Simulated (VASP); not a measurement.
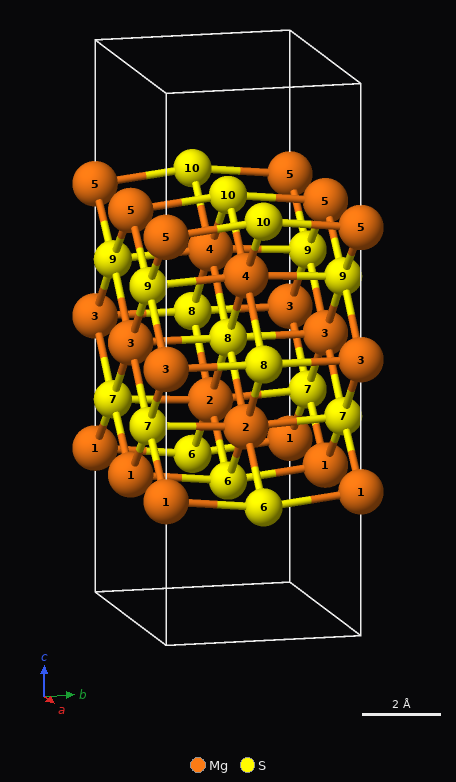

Figure 1. The structure (ball-and-stick view of the 2 × 1 repeat of the cell, with the vacuum cut short, seen slightly off an axis; atoms are numbered from 1 in the order of the input). Near neighbours in the crystal (not all of them lie inside the picture): Mg has 4 S at 2.46 to 2.61 Å; Mg has 6 S at 2.55 to 2.70 Å; S has 4 Mg at 2.55 to 2.61 Å; S has 6 Mg at 2.46 to 2.70 Å.

## Run report: MgS, workfunction calculation (part 1 of 2)

- system: MgS (slab, 10 atoms in the cell)
- method: Kohn-Sham DFT of a periodic cell, PBE, VASP PAW PBE potentials, recommended, no spin polarisation (VASP 6.6.1)

**INCAR**
```
PREC = Accurate
ENCUT = 230
EDIFF = 1E-7
ISMEAR = 0
SIGMA = 0.03
LREAL = False
LASPH = True
NELM = 80
ALGO = Normal
ISIF = 2
LWAVE = False
LCHARG = True
LDIPOL = True
IDIPOL = 3
DIPOL = 0.5 0.5 0.500
GGA = PE
LVHAR = True
LVACPOTAV = True
KPAR = 4
```

**KPOINTS**
```
regular mesh
0
Gamma
  7 5 1
```

**POSCAR**
```
MgS                                     
1.0
    3.6666032200      0.0000000000      0.0000000000
    0.0000000000      5.1853600000      0.0000000000
    0.0000000000      0.0000000000     21.3332380200
  Mg              S             
     5     5
Direct
     0.0000000000000000    0.0000000000000000    0.3372098022704212
     0.5000000000000000    0.5000000000000000    0.4069312499132959
     0.0000000000000000    0.0000000000000000    0.5000000000000000
     0.5000000000000000    0.5000000000000000    0.5930640700867076
     0.0000000000000000    0.0000000000000000    0.6627901977295788
     0.0000000000000000    0.5000000000000000    0.3240349172265133
     0.5000000000000000    1.0000000000000000    0.4138355290434159
     0.0000000000000000    0.5000000000000000    0.5000000000000000
     0.5000000000000000    0.0000000000000000    0.5861597909565878
     0.0000000000000000    0.5000000000000000    0.6759650827734868
```

Launch command:
```bash
cat potpaw_PBE.64/Mg/POTCAR potpaw_PBE.64/S/POTCAR > POTCAR
mpirun -np 4 vasp_std > vasp.out
```

**OSZICAR**
```
N       E                     dE             d eps       ncg     rms          rms(c)
DAV:   1     0.196299316972E+03    0.19630E+03   -0.94813E+03   632   0.613E+02
DAV:   2    -0.134929056381E+02   -0.20979E+03   -0.20545E+03   892   0.170E+02
DAV:   3    -0.425035723708E+02   -0.29011E+02   -0.28900E+02   678   0.695E+01
DAV:   4    -0.434552521876E+02   -0.95168E+00   -0.94965E+00   864   0.154E+01
DAV:   5    -0.434802137699E+02   -0.24962E-01   -0.24953E-01   806   0.235E+00    0.126E+01
DAV:   6    -0.406818393990E+02    0.27984E+01   -0.54458E+00   732   0.841E+00    0.960E+00
DAV:   7    -0.402402420158E+02    0.44160E+00   -0.23387E+00   800   0.549E+00    0.443E+00
DAV:   8    -0.402179812280E+02    0.22261E-01   -0.28087E-01   800   0.221E+00    0.596E-01
DAV:   9    -0.402176711697E+02    0.31006E-03   -0.21907E-02   798   0.715E-01    0.466E-01
DAV:  10    -0.402203423536E+02   -0.26712E-02   -0.46531E-03   784   0.270E-01    0.192E-01
DAV:  11    -0.402225152315E+02   -0.21729E-02   -0.16290E-03   748   0.168E-01    0.961E-02
DAV:  12    -0.402228664080E+02   -0.35118E-03   -0.24857E-04   848   0.646E-02    0.686E-02
DAV:  13    -0.402231870472E+02   -0.32064E-03   -0.56322E-04   748   0.103E-01    0.177E-02
DAV:  14    -0.402232386151E+02   -0.51568E-04   -0.10127E-04   864   0.429E-02    0.221E-02
DAV:  15    -0.402233091525E+02   -0.70537E-04   -0.31459E-05   724   0.212E-02    0.130E-02
DAV:  16    -0.402233281063E+02   -0.18954E-04   -0.14474E-05   728   0.139E-02    0.718E-03
DAV:  17    -0.402233763222E+02   -0.48216E-04   -0.58403E-06   740   0.916E-03    0.413E-03
DAV:  18    -0.402233997199E+02   -0.23398E-04   -0.88314E-06   732   0.764E-03    0.332E-03
DAV:  19    -0.402234440995E+02   -0.44380E-04   -0.20330E-06   798   0.538E-03    0.223E-03
DAV:  20    -0.402234755132E+02   -0.31414E-04   -0.11737E-06   730   0.376E-03    0.349E-03
DAV:  21    -0.402234895375E+02   -0.14024E-04   -0.49152E-07   642   0.246E-03    0.107E-03
DAV:  22    -0.402234945862E+02   -0.50487E-05   -0.21070E-07   586   0.168E-03    0.963E-04
DAV:  23    -0.402234957814E+02   -0.11951E-05   -0.44529E-08   582   0.887E-04    0.910E-04
DAV:  24    -0.402234961586E+02   -0.37725E-06   -0.24882E-08   540   0.645E-04    0.470E-04
DAV:  25    -0.402234961997E+02   -0.41103E-07   -0.49367E-09   500   0.324E-04
   1 F= -.40223496E+02 E0= -.40223496E+02  d E =-.227694E-13
```

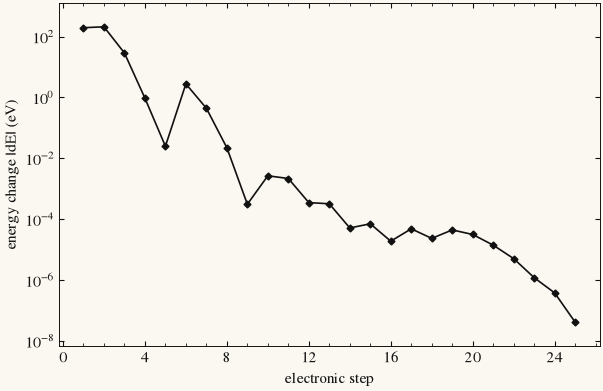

Figure 2. Convergence of the self-consistent field: energy change |dE| against the electronic step. It takes 25 electronic steps. The density is held fixed in the first few steps, and dE rises again when its update begins.

**Parts of OUTCAR**
```
PREC = Accurate
   ENCUT = 230
   EDIFF = 1E-7
   ISMEAR = 0
   LREAL = False
   LASPH = True
   NELM = 80
   ISIF = 2
   GGA = PE

 ion  position               nearest neighbor table
   1  0.000  0.000  0.337-   7 2.46   7 2.46   6 2.61   6 2.61   3 3.47   2 3.51   2 3.51   2 3.51
                             2 3.51
   2  0.500  0.500  0.407-   6 2.55   6 2.55   7 2.60   7 2.60   8 2.70   8 2.70   1 3.51   1 3.51
                             1 3.51   1 3.51
   3  0.000  0.000  0.500-   8 2.59   8 2.59   9 2.60   9 2.60   7 2.60   7 2.60   1 3.47   5 3.47

   4  0.500  0.500  0.593-  10 2.55  10 2.55   9 2.60   9 2.60   8 2.70   8 2.70   5 3.51   5 3.51
                             5 3.51   5 3.51
   5  0.000  0.000  0.663-   9 2.46   9 2.46  10 2.61  10 2.61   3 3.47   4 3.51   4 3.51   4 3.51
                             4 3.51
   6  0.000  0.500  0.324-   2 2.55   2 2.55   1 2.61   1 2.61
   7  0.500  0.000  0.414-   1 2.46   1 2.46   3 2.60   3 2.60   2 2.60   2 2.60
   8  0.000  0.500  0.500-   3 2.59   3 2.59   4 2.70   4 2.70   2 2.70   2 2.70
   9  0.500  0.000  0.586-   5 2.46   5 2.46   3 2.60   3 2.60   4 2.60   4 2.60
  10  0.000  0.500  0.676-   4 2.55   4 2.55   5 2.61   5 2.61

  LATTYP: Found a simple orthorhombic cell.
 ALAT       =     3.6666032200
 B/A-ratio  =     1.4142135619
 C/A-ratio  =     5.8182565006

  Lattice vectors:

 A1 = (   3.6666032200,   0.0000000000,   0.0000000000)
 A2 = (   0.0000000000,   5.1853600000,   0.0000000000)
 A3 = (   0.0000000000,   0.0000000000,  21.3332380200)

Analysis of symmetry for initial positions (statically):
=====================================================================
 Subroutine PRICEL returns:
 Original cell was already a primitive cell.

 Routine SETGRP: Setting up the symmetry group for a
 simple orthorhombic supercell.

 Subroutine GETGRP returns: Found  8 space group operations
 (whereof  8 operations were pure point group operations)
 out of a pool of  8 trial point group operations.

The static configuration has the point symmetry D_2h.

Analysis of symmetry for dynamics (positions and initial velocities):
=====================================================================
 Subroutine PRICEL returns:
 Original cell was already a primitive cell.

 Routine SETGRP: Setting up the symmetry group for a
 simple orthorhombic supercell.

 Subroutine GETGRP returns: Found  8 space group operations
 (whereof  8 operations were pure point group operations)
 out of a pool of  8 trial point group operations.

The dynamic configuration has the point symmetry D_2h.

 Subroutine INISYM returns: Found  8 space group operations
 (whereof  8 operations are pure point group operations),
 and found     1 'primitive' translations

----------------------------------------------------------------------------------------

                                     Primitive cell

  volume of cell :     405.6016

  direct lattice vectors                    reciprocal lattice vectors
     3.666603220  0.000000000  0.000000000     0.272731992  0.000000000  0.000000000
     0.000000000  5.185360000  0.000000000     0.000000000  0.192850641  0.000000000
     0.000000000  0.000000000 21.333238020     0.000000000  0.000000000  0.046875209

  length of vectors
     3.666603220  5.185360000 21.333238020     0.272731992  0.192850641  0.046875209

  position of ions in fractional coordinates (direct lattice)
     0.000000000  0.000000000  0.337209802
     0.500000000  0.500000000  0.406931250
     0.000000000  0.000000000  0.500000000
     0.500000000  0.500000000  0.593064070
     0.000000000  0.000000000  0.662790198
     0.000000000  0.500000000  0.324034917
     0.500000000  0.000000000  0.413835529
     0.000000000  0.500000000  0.500000000
     0.500000000  0.000000000  0.586159791
     0.000000000  0.500000000  0.675965083

  ion indices of the primitive-cell ions
   primitive index   ion index
                 1           1
                 2           2
                 3           3
                 4           4
                 5           5
                 6           6
                 7           7
                 8           8
                 9           9
                10          10

----------------------------------------------------------------------------------------

 KPOINTS: regular mesh

Automatic generation of k-mesh.
 Grid dimensions read from file:
 generate k-points for:    7    5    1

 Generating k-lattice:

  Cartesian coordinates                     Fractional coordinates (reciprocal lattice)
     0.038961713  0.000000000  0.000000000     0.142857143  0.000000000  0.000000000
     0.000000000  0.038570128  0.000000000     0.000000000  0.200000000  0.000000000
     0.000000000  0.000000000  0.046875209     0.000000000  0.000000000  1.000000000

  Length of vectors
     0.038961713  0.038570128  0.046875209

  Shift w.r.t. Gamma in fractional coordinates (k-lattice)
     0.000000000  0.000000000  0.000000000

 Subroutine IBZKPT returns following result:
 ===========================================

 Found     12 irreducible k-points:

 Following reciprocal coordinates:
            Coordinates               Weight
  0.000000  0.000000  0.000000      1.000000
  0.142857  0.000000  0.000000      2.000000
  0.285714  0.000000  0.000000      2.000000
  0.428571  0.000000  0.000000      2.000000
  0.000000  0.200000  0.000000      2.000000
  0.142857  0.200000  0.000000      4.000000
  0.285714  0.200000  0.000000      4.000000
  0.428571  0.200000  0.000000      4.000000
  0.000000  0.400000  0.000000      2.000000
  0.142857  0.400000  0.000000      4.000000
  0.285714  0.400000  0.000000      4.000000
  0.428571  0.400000  0.000000      4.000000
   k-points           NKPTS =     12   k-points in BZ     NKDIM =     12   number of bands    NBANDS=     26
   number of dos      NEDOS =    301   number of ions     NIONS =     10
   total plane-waves  NPLWV =  54432
   dimension x,y,z NGX =    18 NGY =   28 NGZ =  108
   dimension x,y,z NGXF=    36 NGYF=   56 NGZF=  216
   ions per type =               5   5
   NGX,Y,Z   is equivalent  to a cutoff of   8.16,  8.98,  8.42 a.u.
   NGXF,Y,Z  is equivalent  to a cutoff of  16.32, 17.95, 16.83 a.u.
 SYSTEM =  unknown system
   PREC   = accura    normal or accurate (medium, high low for compatibility)
   ISTART =      0    job   : 0-new  1-cont  2-samecut
   ICHARG =      2    charge: 1-file 2-atom 10-const
   ISPIN  =      1    spin polarized calculation?
   LNONCOLLINEAR =      F non collinear calculations
   LSORBIT =      F    spin-orbit coupling
   LASPH  =      T    aspherical Exc in radial PAW
   ENCUT  =  230.0 eV  16.90 Ry    4.11 a.u.   4.53  6.41 26.38*2*pi/ulx,y,z
   NELM   =     80;   NELMIN=  2; NELMDL= -5     # of ELM steps
   EDIFF  = 0.1E-06   stopping-criterion for ELM
   LREAL  =      F    real-space projection
   EDIFFG = 0.1E-05   stopping-criterion for IOM
   NSW    =      0    number of steps for IOM
   IBRION =     -1    ionic relax: 0-MD 1-quasi-New 2-CG
   NFREE  =      0    steps in history (QN), initial steepest desc. (CG)
   ISIF   =      2    stress and relaxation
   ISYM   =      2    0-nonsym 1-usesym 2-fastsym
   POTIM  = 0.5000    time-step for ionic-motion
   TEBEG  =    0.0;   TEEND  =   0.0 temperature during run
   PSTRESS=    0.0 pullay stress
   NELECT =      40.0000    total number of electrons
   NUPDOWN=      -1.0000    fix difference up-down
   EMIN   =  10.00;   EMAX   =-10.00  energy-range for DOS
   EFERMI =   0.00;   METHOD = LEGACY
   ISMEAR =     0;   SIGMA  =   0.03  broadening in eV -4-tet -1-fermi 0-gaus
   EFERMI_NEDOS =   21; number of points for ismear=-14 and -15
   IALGO  =     38    algorithm
   IMIX   =      4    mixing-type and parameters
     AMIX     =   0.40;   BMIX     =  1.00
     AMIX_MAG =   1.60;   BMIX_MAG =  1.00
  volume/ion in A,a.u.               =      40.56       273.71
  Fermi-wavevector in a.u.,A,eV,Ry     =   0.756360  1.429312  7.783618  0.572080
  Thomas-Fermi vector in A             =   1.854462
   LORBIT       =      0    0 simple, 1 ext, 2 COOP (PROOUT), +10 PAW based schemes
   GGA     = PE    functional components
   LHFCALC =     F    Hartree Fock is set to
```

The VASP run behind this took 14 s (wall time) on 4 MPI ranks of Intel Xeon 6975P-C (Granite Rapids). The host was shared, so the time is rough.

A closer look at the VASP input:

A setting needs another look in the VASP run above. ENCUT = 230 eV lies below the default cutoff (ENMAX) of the S potential. An incomplete basis shows most in the stress, where it acts as a false pressure (Pulay stress), and so also in a relaxed cell. The usual choice for stresses is about 1.3 times the largest ENMAX.

So the calculation was run again with this line in the INCAR, and nothing else changed:

```
ENCUT = 340
```

|  | first run | second run |
| --- | --- | --- |
| pressure (GPa) | -1.02 | -0.27 |

With the change the pressure rises by 0.75 GPa. As far as this setting goes, the second run's values are the better ones. The other settings and the input cell are as before, and weren't tested.

Both runs used VASP 6.6.1, the later one in a build with local bug fixes that don't change this comparison. The second took 87 s on one core of an Intel Xeon 6975P-C, on a shared host.
